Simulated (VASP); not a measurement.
# EuMg2Bi2 with PBEsol + U: from relaxation to properties, part 2 of 2

How well does PBEsol + U reproduce what experiment finds for EuMg2Bi2? The cell is relaxed first, and properties follow on it. The start is a cell from a database of measured crystal structures.

VASP 6.6.1, plane waves and PAW; the level of theory is named at each step.

Still holding for the runs below: The cell holds one magnetic atom, so no antiferromagnetic order fits into it.

So far, gap on the k-mesh (eV): step 3 (full relaxation (PBEsol + U)) 0.289; step 4 (single point with fields (PBEsol + U)) 0.289; step 6 (density of states (PBEsol + U)) 0.291. The relaxed cell has a = 4.780, c = 7.787 Å (conventional setting).

### Step 8. Independent-particle dielectric function (PBEsol + U)

LOPTICS sums transitions from filled to empty bands. The mesh is finer than in the run before. NBANDS is raised for it.

Contents of INCAR:

```
SYSTEM = EuMg2Bi2
PREC = Accurate
ENCUT = 450
EDIFF = 1E-06
NELM = 150
ISMEAR = 1
SIGMA = 0.2
LREAL = .FALSE.
ALGO = Normal
GGA = PS
NBANDS = 65
ISPIN = 2
MAGMOM = 6.768 -0.004 -0.004 -0.022 -0.022
LDAU = .TRUE.
LDAUTYPE = 2
LDAUL = 3 -1 -1
LDAUU = 7 0 0
LDAUJ = 0 0 0
LDAUPRINT = 1
LASPH = .TRUE.
LMAXMIX = 6
AMIX = 0.2
BMIX = 1E-04
AMIX_MAG = 0.8
BMIX_MAG = 1E-04
LORBIT = 11
LWAVE = .FALSE.
LCHARG = .FALSE.
KPAR = 4
LOPTICS = .TRUE.
NEDOS = 1500
CSHIFT = 0.1
```

Contents of POSCAR:

```
EuMg2Bi2
1.0
    4.7802549891      0.0000000000      0.0000000000
   -2.3901274945      4.1398222571      0.0000000000
    0.0000000000      0.0000000000      7.7873736937
Eu Mg Bi
1 2 2
Direct
    0.0000000000      0.0000000000      0.0000000000
    0.6666666667      0.3333333333      0.6275105146
    0.3333333333      0.6666666667      0.3724894854
    0.6666666667      0.3333333333      0.2469147145
    0.3333333333      0.6666666667      0.7530852855
```

Contents of KPOINTS:

```
Automatic mesh
0
Gamma
8 8 5
0 0 0
```

PAW data sets: Eu, Mg and Bi_d (PBE family, release 64).

Run with:

```
$ mpirun -np 4 vasp_std
```

Run time: 3 min. Hardware: 4 MPI ranks of Intel Xeon Platinum 8488C (Sapphire Rapids), shared host; peak memory 4.6 GiB.

With so small a gap the low-energy part of the spectrum hangs on the few k-points near the gap and is not converged. These are independent-particle spectra without excitons or local fields, and fine structure depends on the mesh and on CSHIFT.

This step gave:

```
SCF cycles                                        : 17
bands                                             : 65
irreducible k-points                              : 40
energy at zero smearing                           : -25.96 eV
Fermi energy                                      : 4.348 eV
pressure                                          : 0.01408 GPa
moment of the cell, from the last line of the log : 7.001 μB
gap on the k-mesh                                 : 0.2902 eV
least direct gap on the k-mesh                    : 0.2902 eV
```

The imaginary dielectric function has structure finer than the step of the table below, so its rows give means over 1 eV, whole bins alone (the curve runs from 0 to 25.0 eV). Peaks (eV: height): xx 0.4: 6.10, 2.4: 19.1; zz 0.3: 9.63, 2.3: 19.7.

Imaginary dielectric function against photon energy; means over each step:

```
photon energy (eV)     xx     zz
                 1   4.24   3.15
                 2   15.9   14.1
                 3   17.4   18.9
                 4   13.9   14.3
                 5   6.71   7.20
                 6   3.32   2.43
                 7   1.94   1.49
                 8   1.24   1.19
                 9  0.878  0.885
                10  0.594  0.662
                11  0.347  0.388
                12  0.364  0.355
                13  0.370  0.391
                14  0.353  0.335
                15  0.259  0.271
                16  0.195  0.246
                17  0.152  0.159
                18  0.174  0.165
                19  0.248  0.264
                20  0.337  0.416
                21  0.567  0.531
                22  0.633  0.590
                23  0.697  0.614
                24  0.403  0.434
```

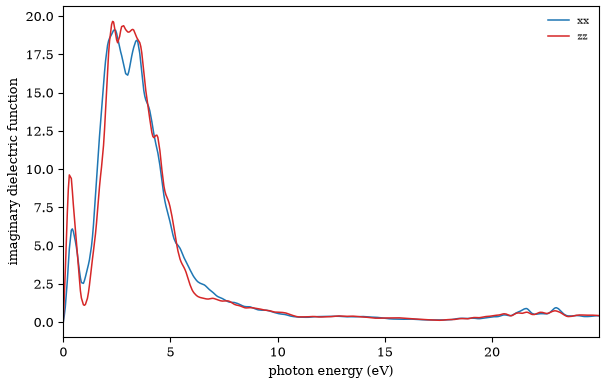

Imaginary dielectric function against photon energy.

The real dielectric function by photon energy:

```
photon energy (eV)      xx      zz
                 0    21.1    25.6
                 2    17.0    20.5
                 4   -3.57   -4.56
                 6   -3.99   -4.51
                 8   -1.65   -1.52
                10  -0.739  -0.592
                12  0.0448  0.0475
                14   0.279   0.271
                16   0.501   0.472
                18   0.788   0.783
                20   0.984   0.972
                22   0.692   0.825
                24   0.528   0.644
```

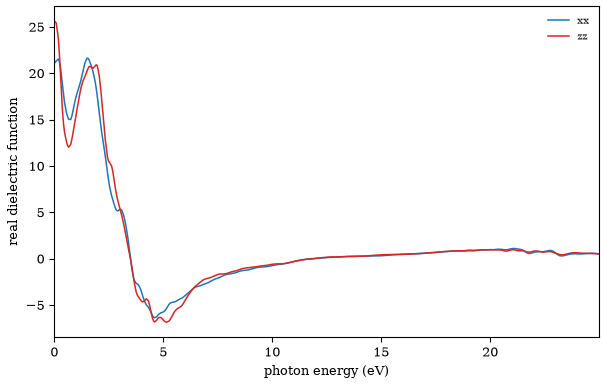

Real dielectric function, plotted against photon energy.

### Step 9. Summary of results

```
relaxed volume                                             : 30.82 Å³/atom
relaxed conventional cell a, b, c                          : 4.780, 4.780, 7.787 Å; angles 90.0, 90.0, 120.0°
space group after relaxing, within 0.02 Å                  : P-3m1 (No. 164)
moment of the cell (6×6×3 mesh)                            : 7.00 μB
largest site moment (6×6×3 mesh)                           : 6.77 μB on Eu1
band gap                                                   : 0.289 eV, direct
gap among the points of the DOS mesh alone, an upper bound : 0.291 eV
highest zone-centre mode                                   : 221 cm⁻¹
strongest peak of ε2, mean over directions                 : 2.35 eV
```

What this shows: With PBEsol + U, EuMg2Bi2 relaxes to 30.82 Å³/atom in space group P-3m1, has a direct gap of 0.289 eV and keeps moments of up to 6.77 μB (6×6×3 mesh). Against the listed cell the volume lies -0.3 % (a +0.2 %, c -0.6 %). Bands along the symmetry lines (PBEsol + U), spin up: The path shows a direct gap of 0.29 eV (valence top at Γ, conduction bottom at Γ). Bands along the symmetry lines (PBEsol + U), spin down: The path shows a direct gap of 0.57 eV (valence top at Γ, conduction bottom at Γ). Zone-centre phonons (PBEsol + U): The highest mode in this list at Γ, 220.8 cm⁻¹, is mostly motion of Mg (92 % of the kinetic energy). Spin-orbit coupling is left out, and with elements this heavy it would split and shift bands near the edges, and it can change the kind of a small gap. Only the typed magnetic starts were tried, so the magnetic ground state may differ and with it the other results. Only ferromagnetic starts were used, while the crystal orders antiferromagnetically, so what depends on the order belongs to another state. Modes at Γ alone can't show that the crystal is stable at other wave vectors, and the LO-TO splitting is not included. No search among competing phases was made, and a listed structure need not be the one stable at ambient conditions. All values are for a static lattice at zero temperature.

Comparison with the measured values:

| quantity | measured | PBEsol, DFT+U |
| --- | --- | --- |
| lattice constant a (Å) | 4.7724 | 4.780 (+0.2 %) |
| lattice constant c (Å) | 7.8483 | 7.787 (-0.8 %) |

Measured values from arxiv:2009.06880 (2020).

**Verdict.** The lattice constant a is off by +0.2 %. The lattice constant c is off by -0.8 %. The runs are ferromagnetic and the sample is antiferromagnetic, so the match is not graded. Zero-point motion and thermal expansion are not in the computed lattice constants.

### Rerun: a metal's smearing on a cell with a gap

The input of the optics run in step 8 has Methfessel-Paxton smearing (ISMEAR = 1) with a width of 0.2 eV, which is meant for metals. Its occupations overshoot, going below zero and above one, so in a cell with a gap it can move charge between the band edges and put the Fermi level inside a band.

The rerun has a narrow Gaussian smearing. Its thresholds are tighter too, and the first input is also run with tightened thresholds, to tell their effect from the setting's. Changes to INCAR:

```diff
-EDIFF = 1E-06
+EDIFF = 1E-08
-NELM = 150
+NELM = 300
-ISMEAR = 1
+ISMEAR = 0
-SIGMA = 0.2
+SIGMA = 0.01
```

The runs side by side:

| run | ISMEAR | SIGMA (eV) | gap (eV) | pressure (GPa) | ε∞ xx | ε∞ zz | wall time |
| --- | --- | --- | --- | --- | --- | --- | --- |
| first run | 1 | 0.2 | 0.290 | 0.01 | 21.115 | 25.599 | 3 min |
| tighter thresholds | 1 | 0.2 | 0.290 | 0.00 | 21.117 | 25.603 | 5.7 min |
| test | 0 | 0.02 | 0.290 | -0.01 | 24.173 | 31.402 | 5 min |
| rerun | 0 | 0.01 | 0.290 | -0.01 | 24.074 | 31.626 | 4.4 min |

The last two rows agree within 0.001 eV, 0.01 GPa and 0.224 in ε∞, so these results are converged in this setting to about that. The first run was on 4 MPI ranks of Intel Xeon Platinum 8488C (Sapphire Rapids), shared host. The new runs used another build of VASP 6.6.1, on 4 MPI ranks of AMD EPYC (Zen 3) in a virtual machine, shared host.

Other runs of this study shared this setting, and were rerun too:

| run | quantity | first | rerun | wall time, on various hosts |
| --- | --- | --- | --- | --- |
| PBEsol+U cell relaxation | gap (eV) | 0.289 | 0.293 | 4.4 min (4 ranks) → 7.8 min (4 ranks) |
|  | lattice constant c (Å) | 7.787 | 7.791 |  |
| PBEsol+U band run | gap (eV) | 0.289 | 0.289 | 9.5 min (4 ranks) → 12 min (4 ranks) |
|  | moment of the cell (μB) | 7.000 | 7.000 |  |

ε∞ xx goes from 21.115 to 24.074 (+14.0 %) and ε∞ zz goes from 25.599 to 31.626 (+23.5 %). These values supersede the first ones. Other numbers and conclusions above still rest on the first settings, and may be off too.

[Lines on the potential files, build, host, timing and source positions are cut from VASP's logs without a mark.]

[Logs are printed without paths, hosts, clocks, repeated set-up lines and the standing remarks that a program may print on its own settings, such as how far it seeks lower states.]

[Hosts, paths, dates, database ids (printed as entryN), source tags and the programs' standing remarks are cut or masked in the printed files.]

[A measured line is paired with the nearest computed mode of its activity, which favours agreement.]

[In band tables of VASP the shares of atoms and orbitals are scaled to a sum of 1 inside the atoms' spheres.]
